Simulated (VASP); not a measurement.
# Ag in VASP: further runs

One crystal, Ag, is run at these levels: PBE; tasks: relaxation of cell and atoms, electrostatic potential.

All numbers are computed with VASP 6.6.1; they aren't measurements. Logs are shortened: lines on timing, memory, paths and dates and some standing lists are left out, and cuts for length are marked.

### Step 1. Starting point

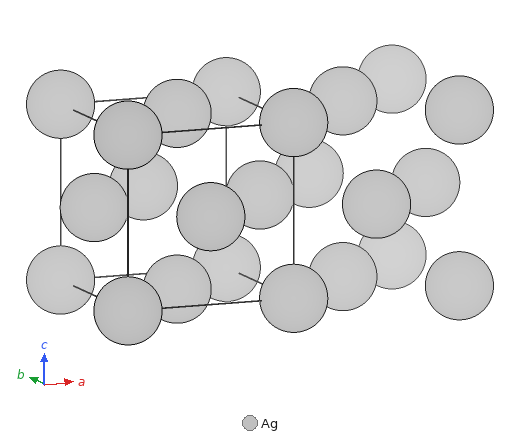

The structure, seen slightly off an axis (silver light grey).

### Step 2. Relaxation of cell and atoms, PBE

File INCAR:

```
SYSTEM = Ag
PREC = Accurate
ENCUT = 230
EDIFF = 1E-6
ISMEAR = 1
SIGMA = 0.1
LREAL = .False.
LASPH = .True.
NELM = 120
ALGO = Fast
ISIF = 3
LWAVE = .False.
LCHARG = .False.
GGA = PE
IBRION = 2
NSW = 40
EDIFFG = -0.005
```

File KPOINTS:

```
regular mesh
0
Gamma
  18 18 18
  0 0 0
```

File POSCAR:

```
Ag
1.0
    0.0000000000      2.0300000000      2.0300000000
    2.0300000000      0.0000000000      2.0300000000
    2.0300000000      2.0300000000      0.0000000000
Ag
1
Direct
    0.0000000000      0.0000000000      0.0000000000
```

Potentials or basis: VASP PAW PBE potentials, recommended.

Launch:

```
cat potpaw_PBE.64/Ag/POTCAR > POTCAR
mpirun -np 1 vasp_std > vasp.out
```

OUTCAR:

```text
SYSTEM = Ag
   PREC = Accurate
   ENCUT = 230
   EDIFF = 1E-6
   ISMEAR = 1
   LREAL = .False.
   LASPH = .True.
   NELM = 120
   ISIF = 3
   GGA = PE
   IBRION = 2
   NSW = 40
   EDIFFG = -0.005

 ion  position               nearest neighbor table
   1  0.000  0.000  0.000-

  LATTYP: Found a face centered cubic cell.
 ALAT       =     4.0600000000

  Lattice vectors:

 A1 = (   0.0000000000,   2.0300000000,   2.0300000000)
 A2 = (   2.0300000000,   0.0000000000,   2.0300000000)
 A3 = (   2.0300000000,   2.0300000000,   0.0000000000)

Analysis of symmetry for initial positions (statically):
=====================================================================
 Subroutine PRICEL returns:
 Original cell was already a primitive cell.

 Routine SETGRP: Setting up the symmetry group for a
 face centered cubic supercell.

 Subroutine GETGRP returns: Found 48 space group operations
 (whereof 48 operations were pure point group operations)
 out of a pool of 48 trial point group operations.

The static configuration has the point symmetry O_h .

Analysis of symmetry for dynamics (positions and initial velocities):
=====================================================================
 Subroutine PRICEL returns:
 Original cell was already a primitive cell.

 Routine SETGRP: Setting up the symmetry group for a
 face centered cubic supercell.

 Subroutine GETGRP returns: Found 48 space group operations
 (whereof 48 operations were pure point group operations)
 out of a pool of 48 trial point group operations.

The dynamic configuration has the point symmetry O_h .

 Subroutine INISYM returns: Found 48 space group operations
 (whereof 48 operations are pure point group operations),
 and found     1 'primitive' translations

----------------------------------------------------------------------------------------

                                     Primitive cell

  volume of cell :      16.7309

  direct lattice vectors                    reciprocal lattice vectors
     0.000000000  2.030000000  2.030000000    -0.246305419  0.246305419  0.246305419
     2.030000000  0.000000000  2.030000000     0.246305419 -0.246305419  0.246305419
     2.030000000  2.030000000  0.000000000     0.246305419  0.246305419 -0.246305419

  length of vectors
     2.870853532  2.870853532  2.870853532     0.426613499  0.426613499  0.426613499

  position of ions in fractional coordinates (direct lattice)
     0.000000000  0.000000000  0.000000000

  ion indices of the primitive-cell ions
   primitive index   ion index
                 1           1

----------------------------------------------------------------------------------------

 KPOINTS: regular mesh

Automatic generation of k-mesh.
 Grid dimensions read from file:
 generate k-points for:   18   18   18

 Generating k-lattice:

  Cartesian coordinates                     Fractional coordinates (reciprocal lattice)
    -0.013683634  0.013683634  0.013683634     0.055555556  0.000000000  0.000000000
     0.013683634 -0.013683634  0.013683634     0.000000000  0.055555556  0.000000000
     0.013683634  0.013683634 -0.013683634     0.000000000  0.000000000  0.055555556

  Length of vectors
     0.023700750  0.023700750  0.023700750

  Shift w.r.t. Gamma in fractional coordinates (k-lattice)
     0.000000000  0.000000000  0.000000000

 Subroutine IBZKPT returns following result:
 ===========================================

 Found    195 irreducible k-points:

 Following reciprocal coordinates:
            Coordinates               Weight
  0.000000  0.000000  0.000000      1.000000
  0.055556  0.000000  0.000000      8.000000
  0.111111  0.000000  0.000000      8.000000
  0.166667  0.000000  0.000000      8.000000
  0.222222  0.000000  0.000000      8.000000
  0.277778  0.000000  0.000000      8.000000
[... 16 lines left out ...]
 -0.277778  0.055556  0.000000     24.000000
 -0.222222  0.055556  0.000000     24.000000
 [... further k-points ...]
   k-points           NKPTS =    195   k-points in BZ     NKDIM =    195   number of bands    NBANDS=      9
[... 1 line left out ...]
   total plane-waves  NPLWV =   2744
   dimension x,y,z NGX =    14 NGY =   14 NGZ =   14
   dimension x,y,z NGXF=    28 NGYF=   28 NGZF=   28
   ions per type =               1
   NGX,Y,Z   is equivalent  to a cutoff of   8.11,  8.11,  8.11 a.u.
   NGXF,Y,Z  is equivalent  to a cutoff of  16.21, 16.21, 16.21 a.u.
 SYSTEM =  Ag
   PREC   = accura    normal or accurate (medium, high low for compatibility)
   ISTART =      0    job   : 0-new  1-cont  2-samecut
   ICHARG =      2    charge: 1-file 2-atom 10-const
   ISPIN  =      1    spin polarized calculation?
   LNONCOLLINEAR =      F non collinear calculations
   LSORBIT =      F    spin-orbit coupling
   LASPH  =      T    aspherical Exc in radial PAW
   ENCUT  =  230.0 eV  16.90 Ry    4.11 a.u.   3.55  3.55  3.55*2*pi/ulx,y,z
   NELM   =    120;   NELMIN=  2; NELMDL= -5     # of ELM steps
   EDIFF  = 0.1E-05   stopping-criterion for ELM
   LREAL  =      F    real-space projection
   EDIFFG = -.5E-02   stopping-criterion for IOM
   NSW    =     40    number of steps for IOM
   IBRION =      2    ionic relax: 0-MD 1-quasi-New 2-CG
   NFREE  =      1    steps in history (QN), initial steepest desc. (CG)
   ISIF   =      3    stress and relaxation
   ISYM   =      2    0-nonsym 1-usesym 2-fastsym
   POTIM  = 0.5000    time-step for ionic-motion
   TEBEG  =    0.0;   TEEND  =   0.0 temperature during run
   PSTRESS=    0.0 pullay stress
   NELECT =      11.0000    total number of electrons
   NUPDOWN=      -1.0000    fix difference up-down
[... 1 line left out ...]
   EFERMI =   0.00;   METHOD = LEGACY
   ISMEAR =     1;   SIGMA  =   0.10  broadening in eV -4-tet -1-fermi 0-gaus
   EFERMI_NEDOS =   21; number of points for ismear=-14 and -15
   IALGO  =     68    algorithm
   IMIX   =      4    mixing-type and parameters
     AMIX     =   0.40;   BMIX     =  1.00
     AMIX_MAG =   1.60;   BMIX_MAG =  1.00
  volume/ion in A,a.u.               =      16.73       112.91
  Fermi-wavevector in a.u.,A,eV,Ry     =   1.423529  2.690080 27.571324  2.026435
  Thomas-Fermi vector in A             =   2.544117
   LORBIT       =      0    0 simple, 1 ext, 2 COOP (PROOUT), +10 PAW based schemes
   GGA     = PE    functional components
   LHFCALC =     F    Hartree Fock is set to
   AEXX    =    0.0000 exact exchange contribution
   IVDW    =     0    specifies the selected vdW correction
   LEPSILON=     F    determine dielectric tensor
   LRPA    =     F    only Hartree local field effects (RPA)
 conjugate gradient relaxation of ions
 non-spin polarized calculation
 RMM-DIIS sequential band-by-band and
 Methfessel and Paxton  Order N= 1 SIGMA  =   0.10
  energy-cutoff  :      230.00
  volume of cell :       16.73
 maximum number of plane-waves:       144
   NGX =  7   NGY =  7   NGZ =  7

--------------------------------------- Ionic step        1  -------------------------------------------

 number of electron      11.0000005 magnetization

 Free energy of the ion-electron system (eV)
  ---------------------------------------------------
  [two terms that belong to the potentials are left out]
  Ewald energy   TEWEN  =      -983.81103494
  -Hartree energ DENC   =      -186.46661998
  -exchange      EXHF   =         0.00000000
  -V(xc)+E(xc)   XCENC  =       -10.83138214
  PAW double counting   =      1125.41389371    -1081.95773099
  entropy T*S    EENTRO =        -0.00020278
[... 1 line left out ...]
  Solvation  Ediel_sol  =         0.00000000
  ext. energy  EPLUGINS =         0.00000000
  ---------------------------------------------------
  free energy    TOTEN  =        -2.65739871 eV

  energy without entropy =       -2.65719592  energy(sigma->0) =       -2.65733111

------------------------ aborting loop because EDIFF is reached ----------------------------------------

  FORCE on cell =-STRESS in cart. coord.  units (eV):
  Direction    XX          YY          ZZ          XY          YZ          ZX
  --------------------------------------------------------------------------------------
  [the row that belongs to the potentials is left out]
  Ewald    -327.93702  -327.93702  -327.93702    -0.00000     0.00000    -0.00000
  Hartree    62.15715    62.15715    62.15715     0.00000     0.00000     0.00000
  E(xc)     -58.26431   -58.26431   -58.26431    -0.00000    -0.00000    -0.00000
  Local      51.81447    51.81447    51.81447     0.00009     0.00009     0.00009
  n-local    -8.73949    -6.78920   -10.03110     1.85673    -1.80909     1.34939
  augment    92.02357    92.02357    92.02357    -0.00008    -0.00008    -0.00008
  Kinetic   136.75598   136.74389   138.23273    -0.00798     1.20079    -1.27258
  Fock        0.00000     0.00000     0.00000     0.00000     0.00000     0.00000
  -------------------------------------------------------------------------------------
  Total       -0.6429852     -0.6429852     -0.6429852     -0.0000000     -0.0000000      0.0000000
  in kB      -61.5734484    -61.5734484    -61.5734484     -0.0000000     -0.0000000      0.0000000
  external PRESSURE =     -61.5734484 kB  Pullay stress =       0.0000000 kB
[... 20 lines left out ...]
  energy  without entropy=       -2.6571959234  energy(sigma->0) =       -2.65733111

--------------------------------------- Ionic step        2  -------------------------------------------

 number of electron      10.9999971 magnetization

 E-fermi :  10.1149     XC(G=0): -12.8989

 val. band max:       10.1115556646   @ k =   0.5000   0.2778   0.1111
 cond. band min:      10.2282350686   @ k =   0.5000   0.1111   0.0000
[... 1 line left out ...]
 Fermi energy:        10.1148744761

[... 288 lines left out ...]
 [... further k-points ...]

------------------------ aborting loop because EDIFF is reached ----------------------------------------

  FORCE on cell =-STRESS in cart. coord.  units (eV):
  Direction    XX          YY          ZZ          XY          YZ          ZX
  --------------------------------------------------------------------------------------
  [the row that belongs to the potentials is left out]
  Ewald    -338.43505  -338.43505  -338.43505    -0.00000     0.00000    -0.00000
  Hartree    57.24608    57.24608    57.24608     0.00000     0.00000     0.00000
  E(xc)     -58.51240   -58.51240   -58.51240    -0.00001    -0.00001    -0.00001
  Local      61.61739    61.61739    61.61739     0.00008     0.00008     0.00008
  n-local    -5.64969    -3.50129    -6.97935     1.93760    -1.92898     1.40852
  augment    91.87355    91.87355    91.87355    -0.00006    -0.00006    -0.00006
  Kinetic   136.84748   136.83802   138.33483     0.14233     1.21000    -1.40659
  Fock        0.00000     0.00000     0.00000     0.00000     0.00000     0.00000
  -------------------------------------------------------------------------------------
  Total        1.6321768      1.6321768      1.6321768      0.0000000      0.0000000      0.0000000
  in kB      171.7964963    171.7964963    171.7964963      0.0000000      0.0000000      0.0000000
  external PRESSURE =     171.7964963 kB  Pullay stress =       0.0000000 kB
[... 152 lines left out ...]
  energy  without entropy=       -2.6658108721  energy(sigma->0) =       -2.66596006

--------------------------------------- Ionic step        6  -------------------------------------------

 number of electron      10.9999981 magnetization

 Free energy of the ion-electron system (eV)
  ---------------------------------------------------
  [two terms that belong to the potentials are left out]
  Ewald energy   TEWEN  =      -992.63826064
  -Hartree energ DENC   =      -182.25721709
  -exchange      EXHF   =         0.00000000
  -V(xc)+E(xc)   XCENC  =       -10.75486673
  PAW double counting   =      1136.77005166    -1093.53195603
  entropy T*S    EENTRO =        -0.00022341
[... 1 line left out ...]
  Solvation  Ediel_sol  =         0.00000000
  ext. energy  EPLUGINS =         0.00000000
  ---------------------------------------------------
  free energy    TOTEN  =        -2.66604509 eV

  energy without entropy =       -2.66582168  energy(sigma->0) =       -2.66597062

 E-fermi :   9.0480     XC(G=0): -12.4792

 val. band max:        9.0178659509   @ k =   0.5000   0.1667   0.0556
 cond. band min:       9.2238736338   @ k =   0.5000   0.3333   0.1111
[... 1 line left out ...]
 Fermi energy:         9.0480409458

[... 288 lines left out ...]
 [... further k-points ...]

------------------------ aborting loop because EDIFF is reached ----------------------------------------

  FORCE on cell =-STRESS in cart. coord.  units (eV):
  Direction    XX          YY          ZZ          XY          YZ          ZX
  --------------------------------------------------------------------------------------
  [the row that belongs to the potentials is left out]
  Ewald    -330.87943  -330.87943  -330.87943    -0.00000     0.00000    -0.00000
  Hartree    60.75165    60.75165    60.75165     0.00000     0.00000     0.00000
  E(xc)     -58.32771   -58.32771   -58.32771    -0.00000    -0.00000    -0.00000
  Local      54.65333    54.65333    54.65333     0.00008     0.00008     0.00008
  n-local    -7.86086    -5.86030    -9.16001     1.87739    -1.84085     1.36494
  augment    91.98182    91.98182    91.98182    -0.00008    -0.00008    -0.00008
  Kinetic   136.73737   136.72168   138.22061     0.03166     1.20531    -1.31079
  Fock        0.00000     0.00000     0.00000     0.00000     0.00000     0.00000
  -------------------------------------------------------------------------------------
  Total       -0.0011861     -0.0011861     -0.0011861     -0.0000000     -0.0000000     -0.0000000
  in kB       -0.1166651     -0.1166651     -0.1166651     -0.0000000     -0.0000000     -0.0000000
  external PRESSURE =      -0.1166651 kB  Pullay stress =       0.0000000 kB
[... 16 lines left out ...]
  FREE ENERGIE OF THE ION-ELECTRON SYSTEM (eV)
  ---------------------------------------------------
  free  energy   TOTEN  =        -2.6660450909 eV

  energy  without entropy=       -2.6658216845  energy(sigma->0) =       -2.66597062

 reached required accuracy - stopping structural energy minimisation
```

It took 16 s on 1 thread of Intel Xeon Platinum 8375C at 2.90GHz (Ice Lake), shared host; peak memory 0.12 GiB.

What came out:

```
Free energy                : -2.6660 eV
Relaxed volume             : 16.29 Å³/atom
Relaxed cell               : a = 2.845 Å, b = 2.845 Å, c = 2.845 Å, α = 60.00°, β = 60.00°, γ = 60.00°
Space group after relaxing : Fm-3m (No. 225)
Energy gained by relaxing  : 8.6 meV/atom
Ionic steps                : 6
Pressure after relaxing    : 0.0 GPa
```

The path:
```tsv
step	energy change (eV)	largest force (eV/Å)	pressure (GPa)	volume (Å³)
1	0.0000	0.0000	-6.16	16.73
2	0.0459	0.0000	17.18	15.22
3	-0.0086	0.0000	-0.21	16.29
4	-0.0086	0.0000	0.12	16.28
5	-0.0086	0.0000	-0.21	16.30
6	-0.0086	0.0000	-0.01	16.29
```

Final structure:
```
Ag
1.0
     0.00000    2.01195    2.01195
     2.01195    0.00000    2.01195
     2.01195    2.01195    0.00000
Ag
1
Cartesian
  2.0119 0.0000 2.0119
```

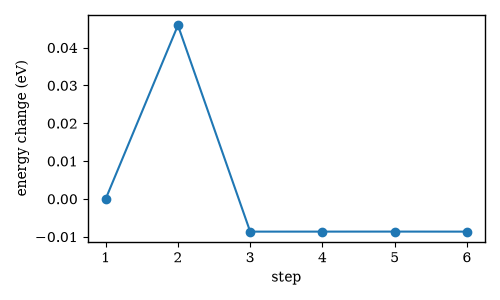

Energy along the run.

PBE usually gives volumes a little too large and moduli too small.

(Continued in part 2 of 2.)

Checking the settings:

There is a fault in the input of the VASP run above. ENCUT = 230 eV lies below the default cutoff (ENMAX) of the Ag potential. An incomplete basis shows most in the stress, where it acts as a false pressure (Pulay stress), and so also in a relaxed cell. The usual choice for stresses is about 1.3 times the largest ENMAX.

The run was repeated with this line in the INCAR, all else as before:

```
ENCUT = 330
```

|  | first run | second run |
| --- | --- | --- |
| relaxed volume per atom (Å³) | 16.29 | 17.70 |
| relaxed length of the first cell vector (Å) | 2.845 | 2.925 |

With the change the relaxed volume per atom grows by 1.41 Å³ (8.7 %). As far as this setting goes, the second run's values are the better ones. The other settings and the input cell are as before, and weren't tested.

Both runs used VASP 6.6.1, the later one in a build with local bug fixes that don't change this comparison. The second took 22 s on one core of an Intel Xeon 6975P-C, on a shared host.
